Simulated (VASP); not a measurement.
# Geometry relaxation, with input and output: HfGe (part 1 of 4)

The run: geometry relaxation of HfGe (P1, 8 atoms in the cell). Method and program: Kohn-Sham DFT of a periodic cell, PBE, VASP PAW PBE potentials, recommended, no spin polarisation (VASP 6.6.1).

The structure was built on a prototype by a generator; it need not be a known phase.

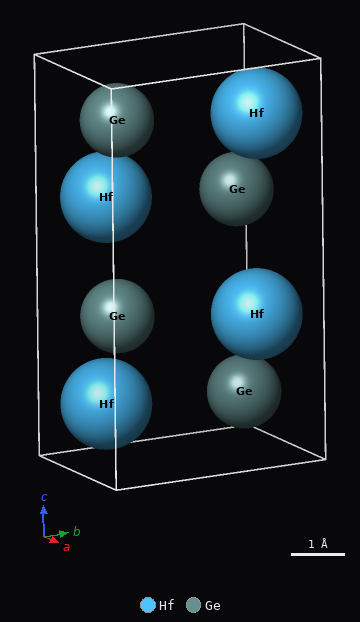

**Figure 1.** The input geometry (spheres-only view of the cell of the calculation, set on other vectors, seen slightly off an axis).

INCAR
```
SYSTEM = HfGe
ALGO = Fast ; EDIFF = 1E-5
EDIFFG = -0.03 ; ENCUT = 520
GGA = PE ; IBRION = 2
ISIF = 3 ; ISMEAR = 0
ISYM = 0 ; KPAR = 4
LASPH = .TRUE. ; LCHARG = .FALSE.
LREAL = Auto ; LWAVE = .FALSE.
NELM = 80 ; NSW = 110
PREC = Normal ; SIGMA = 0.15
```

KPOINTS
```
k-points
0
G
  6 6 3
  0 0 0
```

POSCAR
```
HfGe
1.0
    1.7988222100     -5.0207951600     -0.0166097600
    1.9779119800      5.0875174300      0.0742869100
    0.1196165200      0.0702320500      7.7464884300
Hf Ge
4 4
Direct
    0.8548806900      0.1280975900      0.3725154100
    0.8600306900      0.1244064100      0.8729534400
    0.1491695100      0.8727189200      0.1188060500
    0.1265849000      0.8488337600      0.6361997400
    0.5722884200      0.4076164400      0.3862814100
    0.5904107300      0.4144333000      0.8728242400
    0.4241652600      0.5924969800      0.1316715600
    0.4081913000      0.5989053600      0.6370516100
```

Run as:
```bash
cat potpaw_PBE.64/Hf_pv/POTCAR potpaw_PBE.64/Ge_d/POTCAR > POTCAR
mpirun -np 4 vasp_std > vasp.out
```

OSZICAR
```
N       E                     dE             d eps       ncg     rms          rms(c)
DAV:   1     0.114720410123E+04    0.11472E+04   -0.44773E+04  8357   0.390E+03
DAV:   2     0.155014128984E+03   -0.99219E+03   -0.95609E+03  6384   0.106E+03
DAV:   3    -0.459669190139E+02   -0.20098E+03   -0.19277E+03  6716   0.252E+02
DAV:   4    -0.646393967411E+02   -0.18672E+02   -0.17952E+02  7927   0.763E+01
DAV:   5    -0.652485090961E+02   -0.60911E+00   -0.60330E+00  7760   0.151E+01    0.830E+01
RMM:   6    -0.625169920498E+02    0.27315E+01   -0.53253E+00  7314   0.683E+00    0.533E+01
RMM:   7    -0.627179007870E+02   -0.20091E+00   -0.11138E+01  8030   0.109E+01    0.660E+00
RMM:   8    -0.622690918775E+02    0.44881E+00   -0.19262E+00  7213   0.476E+00    0.183E+00
RMM:   9    -0.622785523861E+02   -0.94605E-02   -0.20354E-01  7459   0.230E+00    0.101E+00
RMM:  10    -0.622805398260E+02   -0.19874E-02   -0.40273E-02  8340   0.954E-01    0.285E-01
RMM:  11    -0.622812492345E+02   -0.70941E-03   -0.13564E-02  9044   0.389E-01    0.116E-01
RMM:  12    -0.622816153573E+02   -0.36612E-03   -0.40701E-03  7471   0.141E-01    0.866E-02
RMM:  13    -0.622817730271E+02   -0.15767E-03   -0.16772E-03  6369   0.725E-02    0.272E-02
RMM:  14    -0.622818369546E+02   -0.63927E-04   -0.67049E-04  5990   0.394E-02    0.207E-02
RMM:  15    -0.622818651817E+02   -0.28227E-04   -0.29801E-04  5330   0.231E-02    0.244E-02
RMM:  16    -0.622818763207E+02   -0.11139E-04   -0.12182E-04  4825   0.146E-02    0.558E-03
RMM:  17    -0.622818811268E+02   -0.48061E-05   -0.54971E-05  4647   0.137E-02
   1 F= -.62281881E+02 E0= -.62261958E+02  d E =-.622819E+02
       N       E                     dE             d eps       ncg     rms          rms(c)
DAV:   1    -0.639380584743E+02   -0.16562E+01   -0.13972E+02  7650   0.732E+01    0.147E+01
RMM:   2    -0.630984146760E+02    0.83964E+00   -0.66530E+00  8252   0.193E+01    0.667E+00
RMM:   3    -0.625960378261E+02    0.50238E+00   -0.13670E+00  8306   0.687E+00    0.143E+00
RMM:   4    -0.626038278474E+02   -0.77900E-02   -0.34989E-01  8880   0.295E+00    0.173E+00
RMM:   5    -0.626122676616E+02   -0.84398E-02   -0.94205E-02  9732   0.139E+00    0.149E+00
RMM:   6    -0.626130997092E+02   -0.83205E-03   -0.34560E-02  8480   0.788E-01    0.286E-01
RMM:   7    -0.626128559986E+02    0.24371E-03   -0.19695E-02  8022   0.548E-01    0.161E-01
RMM:   8    -0.626136915841E+02   -0.83559E-03   -0.90482E-03  8714   0.265E-01    0.185E-01
RMM:   9    -0.626140479049E+02   -0.35632E-03   -0.36646E-03  7099   0.135E-01    0.221E-01
RMM:  10    -0.626142662155E+02   -0.21831E-03   -0.19170E-03  6598   0.775E-02    0.513E-01
RMM:  11    -0.626142647797E+02    0.14358E-05   -0.83786E-04  7775   0.964E-02    0.541E-02
RMM:  12    -0.626143002983E+02   -0.35519E-04   -0.38988E-04  6514   0.466E-02    0.403E-02
RMM:  13    -0.626143137509E+02   -0.13453E-04   -0.13658E-04  5428   0.218E-02    0.357E-02
RMM:  14    -0.626143183500E+02   -0.45992E-05   -0.57289E-05  4635   0.127E-02
   2 F= -.62614318E+02 E0= -.62594483E+02  d E =-.332437E+00
       N       E                     dE             d eps       ncg     rms          rms(c)
DAV:   1    -0.626200092122E+02   -0.56955E-02   -0.50092E-01  6504   0.385E+00    0.878E-01
RMM:   2    -0.626170836884E+02    0.29255E-02   -0.25786E-02  8172   0.123E+00    0.396E-01
RMM:   3    -0.626153265774E+02    0.17571E-02   -0.55106E-03  8286   0.412E-01    0.890E-02
RMM:   4    -0.626153721418E+02   -0.45564E-04   -0.13588E-03  8193   0.206E-01    0.110E-01
RMM:   5    -0.626154098991E+02   -0.37757E-04   -0.41150E-04  8558   0.103E-01    0.962E-02
RMM:   6    -0.626154203810E+02   -0.10482E-04   -0.13007E-04  6204   0.532E-02    0.206E-02
RMM:   7    -0.626154162883E+02    0.40927E-05   -0.71575E-05  5773   0.366E-02
   3 F= -.62615416E+02 E0= -.62595526E+02  d E =-.333535E+00
       N       E                     dE             d eps       ncg     rms          rms(c)
DAV:   1    -0.637146824567E+02   -0.10993E+01   -0.48654E+01  9328   0.480E+01    0.122E+01
RMM:   2    -0.629500527454E+02    0.76463E+00   -0.27262E+00  8175   0.121E+01    0.492E+00
RMM:   3    -0.626823731870E+02    0.26768E+00   -0.75399E-01  8081   0.505E+00    0.121E+00
RMM:   4    -0.626760428173E+02    0.63304E-02   -0.17415E-01  8768   0.232E+00    0.104E+00
RMM:   5    -0.626754416906E+02    0.60113E-03   -0.35736E-02  8113   0.108E+00    0.615E-01
RMM:   6    -0.626753308624E+02    0.11083E-03   -0.13770E-02  8714   0.531E-01    0.196E-01
RMM:   7    -0.626755337774E+02   -0.20292E-03   -0.46214E-03  8311   0.302E-01    0.284E-01
RMM:   8    -0.626756956156E+02   -0.16184E-03   -0.17190E-03  7831   0.137E-01    0.259E-01
RMM:   9    -0.626757488020E+02   -0.53186E-04   -0.64705E-04  6660   0.655E-02    0.136E-01
RMM:  10    -0.626757737027E+02   -0.24901E-04   -0.28546E-04  6235   0.370E-02    0.596E-02
RMM:  11    -0.626757852368E+02   -0.11534E-04   -0.12931E-04  5560   0.249E-02    0.296E-02
RMM:  12    -0.626757898164E+02   -0.45796E-05   -0.53404E-05  4908   0.143E-02
   4 F= -.62675790E+02 E0= -.62657892E+02  d E =-.603735E-01
       N       E                     dE             d eps       ncg     rms          rms(c)
DAV:   1    -0.627640795152E+02   -0.88294E-01   -0.39463E+00  8532   0.152E+01    0.351E+00
RMM:   2    -0.627068376814E+02    0.57242E-01   -0.20147E-01  8362   0.346E+00    0.145E+00
RMM:   3    -0.626859357198E+02    0.20902E-01   -0.64544E-02  8123   0.162E+00    0.309E-01
RMM:   4    -0.626855067255E+02    0.42899E-03   -0.14636E-02  8839   0.643E-01    0.285E-01
RMM:   5    -0.626855267845E+02   -0.20059E-04   -0.31240E-03  8150   0.323E-01    0.212E-01
RMM:   6    -0.626854877246E+02    0.39060E-04   -0.12160E-03  8224   0.173E-01    0.666E-02
RMM:   7    -0.626855074475E+02   -0.19723E-04   -0.58330E-04  8003   0.134E-01    0.834E-02
RMM:   8    -0.626855268061E+02   -0.19359E-04   -0.19828E-04  6913   0.552E-02    0.956E-02
RMM:   9    -0.626855355501E+02   -0.87441E-05   -0.83427E-05  5544   0.272E-02
   5 F= -.62685536E+02 E0= -.62666771E+02  d E =-.701193E-01
       N       E                     dE             d eps       ncg     rms          rms(c)
DAV:   1    -0.628886022783E+02   -0.20308E+00   -0.13369E+01  6528   0.199E+01    0.462E+00
RMM:   2    -0.627754837249E+02    0.11312E+00   -0.62433E-01  7859   0.642E+00    0.210E+00
RMM:   3    -0.627179011899E+02    0.57583E-01   -0.16984E-01  7847   0.226E+00    0.496E-01
RMM:   4    -0.627188752964E+02   -0.97411E-03   -0.41733E-02  8782   0.110E+00    0.542E-01
RMM:   5    -0.627198048269E+02   -0.92953E-03   -0.97121E-03  9271   0.489E-01    0.516E-01
RMM:   6    -0.627201125078E+02   -0.30768E-03   -0.30130E-03  8362   0.232E-01    0.173E-01
RMM:   7    -0.627200600299E+02    0.52478E-04   -0.15095E-03  7979   0.132E-01    0.455E-02
RMM:   8    -0.627201023514E+02   -0.42321E-04   -0.72454E-04  7494   0.903E-02    0.261E-02
RMM:   9    -0.627201261829E+02   -0.23831E-04   -0.26634E-04  6256   0.416E-02    0.293E-02
RMM:  10    -0.627201408557E+02   -0.14673E-04   -0.13121E-04  5461   0.270E-02    0.728E-02
RMM:  11    -0.627201389392E+02    0.19165E-05   -0.53010E-05  5413   0.273E-02
   6 F= -.62720139E+02 E0= -.62701336E+02  d E =-.346034E-01
       N       E                     dE             d eps       ncg     rms          rms(c)
DAV:   1    -0.627203575141E+02   -0.21666E-03   -0.18346E-02  6927   0.721E-01    0.176E-01
RMM:   2    -0.627201847812E+02    0.17273E-03   -0.89139E-04  7816   0.242E-01    0.790E-02
RMM:   3    -0.627201036874E+02    0.81094E-04   -0.27887E-04  7530   0.872E-02    0.195E-02
RMM:   4    -0.627201056999E+02   -0.20125E-05   -0.78976E-05  6676   0.460E-02
   7 F= -.62720106E+02 E0= -.62701297E+02  d E =-.345701E-01
       N       E                     dE             d eps       ncg     rms          rms(c)
DAV:   1    -0.627446520472E+02   -0.24548E-01   -0.15281E+00  9177   0.835E+00    0.180E+00
RMM:   2    -0.627297689376E+02    0.14883E-01   -0.66953E-02  8183   0.198E+00    0.772E-01
RMM:   3    -0.627235193966E+02    0.62495E-02   -0.18496E-02  8174   0.849E-01    0.170E-01
RMM:   4    -0.627234887583E+02    0.30638E-04   -0.45153E-03  8766   0.357E-01    0.172E-01
RMM:   5    -0.627235316131E+02   -0.42855E-04   -0.98407E-04  7645   0.169E-01    0.144E-01
RMM:   6    -0.627235102105E+02    0.21403E-04   -0.37971E-04  7697   0.952E-02    0.476E-02
RMM:   7    -0.627235046124E+02    0.55982E-05   -0.21609E-04  7225   0.757E-02    0.379E-02
RMM:   8    -0.627235126160E+02   -0.80036E-05   -0.80582E-05  5935   0.339E-02
   8 F= -.62723513E+02 E0= -.62704453E+02  d E =-.340692E-02
       N       E                     dE             d eps       ncg     rms          rms(c)
DAV:   1    -0.627236704311E+02   -0.16582E-03   -0.10210E-02  8872   0.665E-01    0.198E-01
RMM:   2    -0.627235586141E+02    0.11182E-03   -0.46798E-04  7965   0.164E-01    0.910E-02
RMM:   3    -0.627235091742E+02    0.49440E-04   -0.13929E-04  7337   0.747E-02    0.181E-02
RMM:   4    -0.627235113581E+02   -0.21839E-05   -0.35869E-05  5157   0.328E-02
   9 F= -.62723511E+02 E0= -.62704477E+02  d E =-.340566E-02
       N       E                     dE             d eps       ncg     rms          rms(c)
DAV:   1    -0.627235716010E+02   -0.62427E-04   -0.39005E-03  9060   0.406E-01    0.959E-02
RMM:   2    -0.627235379009E+02    0.33700E-04   -0.18573E-04  7581   0.999E-02    0.392E-02
RMM:   3    -0.627235222283E+02    0.15673E-04   -0.44421E-05  5805   0.447E-02    0.827E-03
RMM:   4    -0.627235214143E+02    0.81397E-06   -0.92898E-06  3697   0.198E-02
  10 F= -.62723521E+02 E0= -.62704472E+02  d E =-.341571E-02
       N       E                     dE             d eps       ncg     rms          rms(c)
DAV:   1    -0.627439240072E+02   -0.20402E-01   -0.13274E+00  8758   0.746E+00    0.168E+00
RMM:   2    -0.627305649882E+02    0.13359E-01   -0.59368E-02  8206   0.189E+00    0.706E-01
RMM:   3    -0.627250573208E+02    0.55077E-02   -0.15821E-02  8256   0.748E-01    0.166E-01
RMM:   4    -0.627250340561E+02    0.23265E-04   -0.41335E-03  8670   0.341E-01    0.164E-01
RMM:   5    -0.627250898501E+02   -0.55794E-04   -0.95453E-04  7690   0.162E-01    0.114E-01
RMM:   6    -0.627250939043E+02   -0.40542E-05   -0.36142E-04  7679   0.840E-02    0.348E-02
RMM:   7    -0.627250971744E+02   -0.32701E-05   -0.17951E-04  6908   0.597E-02    0.463E-02
RMM:   8    -0.627251039820E+02   -0.68076E-05   -0.72492E-05  5747   0.267E-02
  11 F= -.62725104E+02 E0= -.62706362E+02  d E =-.158257E-02
       N       E                     dE             d eps       ncg     rms          rms(c)
DAV:   1    -0.627264504131E+02   -0.13532E-02   -0.80616E-02  8848   0.187E+00    0.454E-01
RMM:   2    -0.627256258467E+02    0.82457E-03   -0.35660E-03  8113   0.466E-01    0.195E-01
RMM:   3    -0.627252746336E+02    0.35121E-03   -0.98873E-04  8060   0.191E-01    0.402E-02
RMM:   4    -0.627252730449E+02    0.15888E-05   -0.24972E-04  7499   0.839E-02    0.385E-02
RMM:   5    -0.627252743527E+02   -0.13078E-05   -0.55474E-05  6058   0.421E-02
  12 F= -.62725274E+02 E0= -.62706451E+02  d E =-.175294E-02
       N       E                     dE             d eps       ncg     rms          rms(c)
DAV:   1    -0.627253004088E+02   -0.27364E-04   -0.34193E-03  8940   0.377E-01    0.832E-02
RMM:   2    -0.627252762184E+02    0.24190E-04   -0.15482E-04  7346   0.963E-02    0.331E-02
RMM:   3    -0.627252644367E+02    0.11782E-04   -0.34386E-05  5379   0.392E-02    0.742E-03
RMM:   4    -0.627252643015E+02    0.13515E-06   -0.10189E-05  3791   0.215E-02
  13 F= -.62725264E+02 E0= -.62706460E+02  d E =-.174289E-02
       N       E                     dE             d eps       ncg     rms          rms(c)
DAV:   1    -0.627252774206E+02   -0.12984E-04   -0.56722E-04  8825   0.155E-01    0.384E-02
RMM:   2    -0.627252719434E+02    0.54772E-05   -0.23430E-05  4611   0.394E-02
  14 F= -.62725272E+02 E0= -.62706460E+02  d E =-.175053E-02
       N       E                     dE             d eps       ncg     rms          rms(c)
DAV:   1    -0.627252770921E+02    0.32856E-06   -0.31073E-04  9221   0.120E-01    0.249E-02
RMM:   2    -0.627252724858E+02    0.46063E-05   -0.99114E-06  3610   0.276E-02
  15 F= -.62725272E+02 E0= -.62706456E+02  d E =-.175107E-02
       N       E                     dE             d eps       ncg     rms          rms(c)
DAV:   1    -0.627270767843E+02   -0.17997E-02   -0.27064E-01  7687   0.289E+00    0.442E-01
RMM:   2    -0.627264445707E+02    0.63221E-03   -0.92169E-03  8045   0.729E-01    0.195E-01
RMM:   3    -0.627260441931E+02    0.40038E-03   -0.21095E-03  8326   0.286E-01    0.480E-02
RMM:   4    -0.627260755544E+02   -0.31361E-04   -0.63176E-04  7803   0.150E-01    0.548E-02
RMM:   5    -0.627260922656E+02   -0.16711E-04   -0.18022E-04  7956   0.735E-02    0.575E-02
RMM:   6    -0.627260971629E+02   -0.48974E-05   -0.45874E-05  5181   0.255E-02
  16 F= -.62726097E+02 E0= -.62707317E+02  d E =-.824677E-03
       N       E                     dE             d eps       ncg     rms          rms(c)
DAV:   1    -0.627268406880E+02   -0.74842E-03   -0.13497E-01  7905   0.204E+00    0.258E-01
RMM:   2    -0.627264810425E+02    0.35965E-03   -0.46693E-03  8084   0.517E-01    0.121E-01
RMM:   3    -0.627262641669E+02    0.21688E-03   -0.10726E-03  8349   0.201E-01    0.521E-02
RMM:   4    -0.627262736457E+02   -0.94788E-05   -0.33698E-04  7594   0.106E-01    0.492E-02
RMM:   5    -0.627262812466E+02   -0.76009E-05   -0.97111E-05  6918   0.534E-02
  17 F= -.62726281E+02 E0= -.62707528E+02  d E =-.100876E-02
       N       E                     dE             d eps       ncg     rms          rms(c)
DAV:   1    -0.627293777259E+02   -0.31041E-02   -0.29542E-01  8709   0.358E+00    0.692E-01
RMM:   2    -0.627276004035E+02    0.17773E-02   -0.11860E-02  8295   0.795E-01    0.293E-01
RMM:   3    -0.627268730494E+02    0.72735E-03   -0.30617E-03  8432   0.352E-01    0.696E-02
RMM:   4    -0.627268779543E+02   -0.49049E-05   -0.72442E-04  8216   0.147E-01    0.660E-02
RMM:   5    -0.627268848927E+02   -0.69385E-05   -0.19920E-04  7284   0.780E-02    0.620E-02
RMM:   6    -0.627268818503E+02    0.30425E-05   -0.68831E-05  5950   0.410E-02
  18 F= -.62726882E+02 E0= -.62708008E+02  d E =-.600604E-03
       N       E                     dE             d eps       ncg     rms          rms(c)
DAV:   1    -0.627291871499E+02   -0.23023E-02   -0.30969E-01  8793   0.365E+00    0.694E-01
RMM:   2    -0.627273231642E+02    0.18640E-02   -0.12523E-02  8291   0.818E-01    0.292E-01
RMM:   3    -0.627265626422E+02    0.76052E-03   -0.32444E-03  8434   0.361E-01    0.714E-02
RMM:   4    -0.627265678050E+02   -0.51628E-05   -0.77401E-04  8226   0.152E-01    0.687E-02
RMM:   5    -0.627265753230E+02   -0.75180E-05   -0.21819E-04  7313   0.807E-02    0.637E-02
RMM:   6    -0.627265719018E+02    0.34211E-05   -0.76484E-05  6065   0.432E-02
  19 F= -.62726572E+02 E0= -.62707586E+02  d E =-.290655E-03
       N       E                     dE             d eps       ncg     rms          rms(c)
DAV:   1    -0.627273061012E+02   -0.73078E-03   -0.56798E-02  8725   0.156E+00    0.313E-01
RMM:   2    -0.627269563005E+02    0.34980E-03   -0.22835E-03  8194   0.348E-01    0.133E-01
RMM:   3    -0.627268118015E+02    0.14450E-03   -0.56183E-04  8109   0.152E-01    0.293E-02
RMM:   4    -0.627268148035E+02   -0.30020E-05   -0.13366E-04  7354   0.646E-02    0.285E-02
RMM:   5    -0.627268174440E+02   -0.26405E-05   -0.32244E-05  5157   0.324E-02
  20 F= -.62726817E+02 E0= -.62707879E+02  d E =-.536197E-03
       N       E                     dE             d eps       ncg     rms          rms(c)
DAV:   1    -0.627267565096E+02    0.58294E-04   -0.24168E-01  6616   0.258E+00    0.330E-01
RMM:   2    -0.627271798957E+02   -0.42339E-03   -0.83744E-03  8302   0.631E-01    0.146E-01
RMM:   3    -0.627271614161E+02    0.18480E-04   -0.16269E-03  8529   0.258E-01    0.417E-02
RMM:   4    -0.627271975080E+02   -0.36092E-04   -0.45400E-04  7794   0.129E-01    0.537E-02
RMM:   5    -0.627272136781E+02   -0.16170E-04   -0.17321E-04  7131   0.640E-02    0.715E-02
RMM:   6    -0.627272171338E+02   -0.34557E-05   -0.85374E-05  5688   0.412E-02
  21 F= -.62727217E+02 E0= -.62708340E+02  d E =-.399690E-03
```

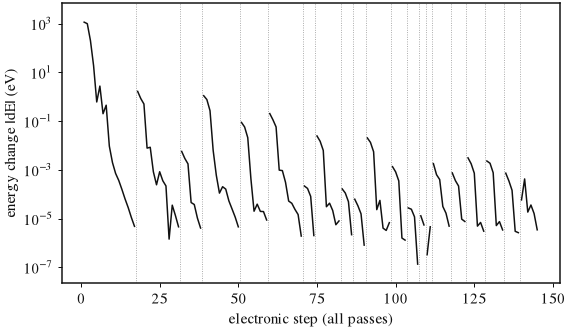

**Figure 2.** Convergence of the self-consistent field: energy change |dE| against the electronic step. Each stretch between dotted lines is the SCF of one geometry step of a relaxation. The 21 ionic steps take 2 to 17 electronic steps each. The density is held fixed in the first few steps, and dE rises again when its update begins.

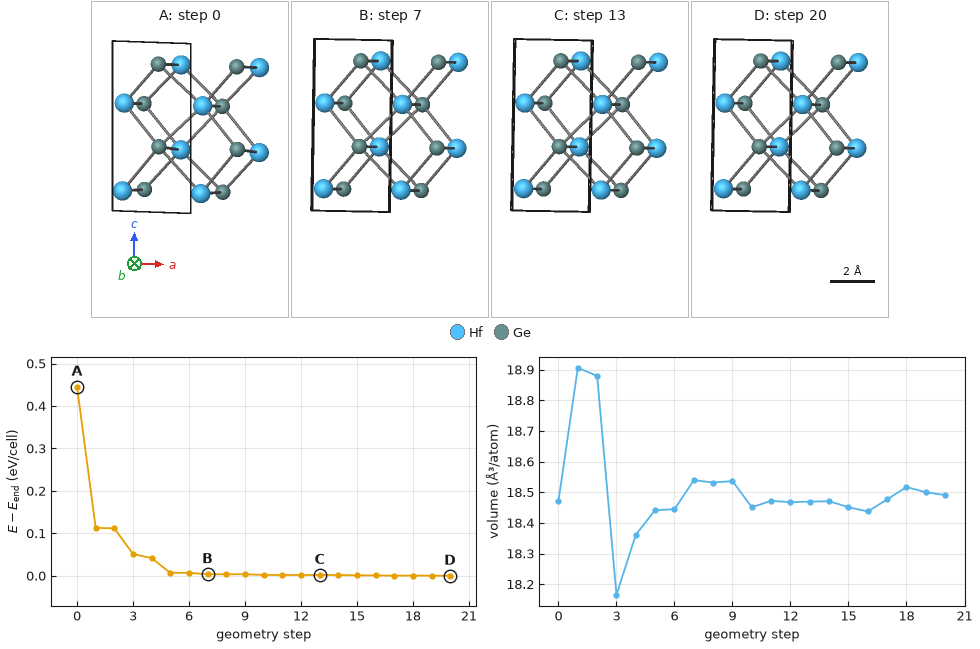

**Figure 3.** Frames of the relaxation (ball-and-stick view of the reduced cell, repeated 2 × 1 × 1, along the b axis) above the curves, on which the letters mark them (steps are counted from 0).

Timing: the PBE cell relaxation behind this (8 atoms in its input) took 16 min of wall time on 4 MPI ranks of Intel Xeon Platinum 8488C (Sapphire Rapids). The host was shared with other jobs.

Follow-up:

There is a warning in the output of the VASP run above:

```
You have a (more or less) 'small supercell' and for smaller cells
it is recommended to use the reciprocal-space projection scheme!
The real-space optimization is not efficient for small cells and it
is also less accurate ...
Therefore, set LREAL=.FALSE. in the INCAR file.
```

LREAL = Auto evaluates the projectors on a real-space grid. That approximation is meant to save time in large cells, and LREAL = .FALSE. avoids its error.

So the calculation was run again with this line in the INCAR, and nothing else changed:

```
LREAL = .FALSE.
```

The warning no longer appears.

|  | first run | second run |
| --- | --- | --- |
| energy per atom, σ → 0 (eV) | -7.8385 | -7.8381 |

Here the values hardly move, which could only be known by checking.

Both runs used VASP 6.6.1, the later one in a build with local bug fixes. The second took 89 min on one core of an Intel Xeon Platinum 8375C, on a shared host.
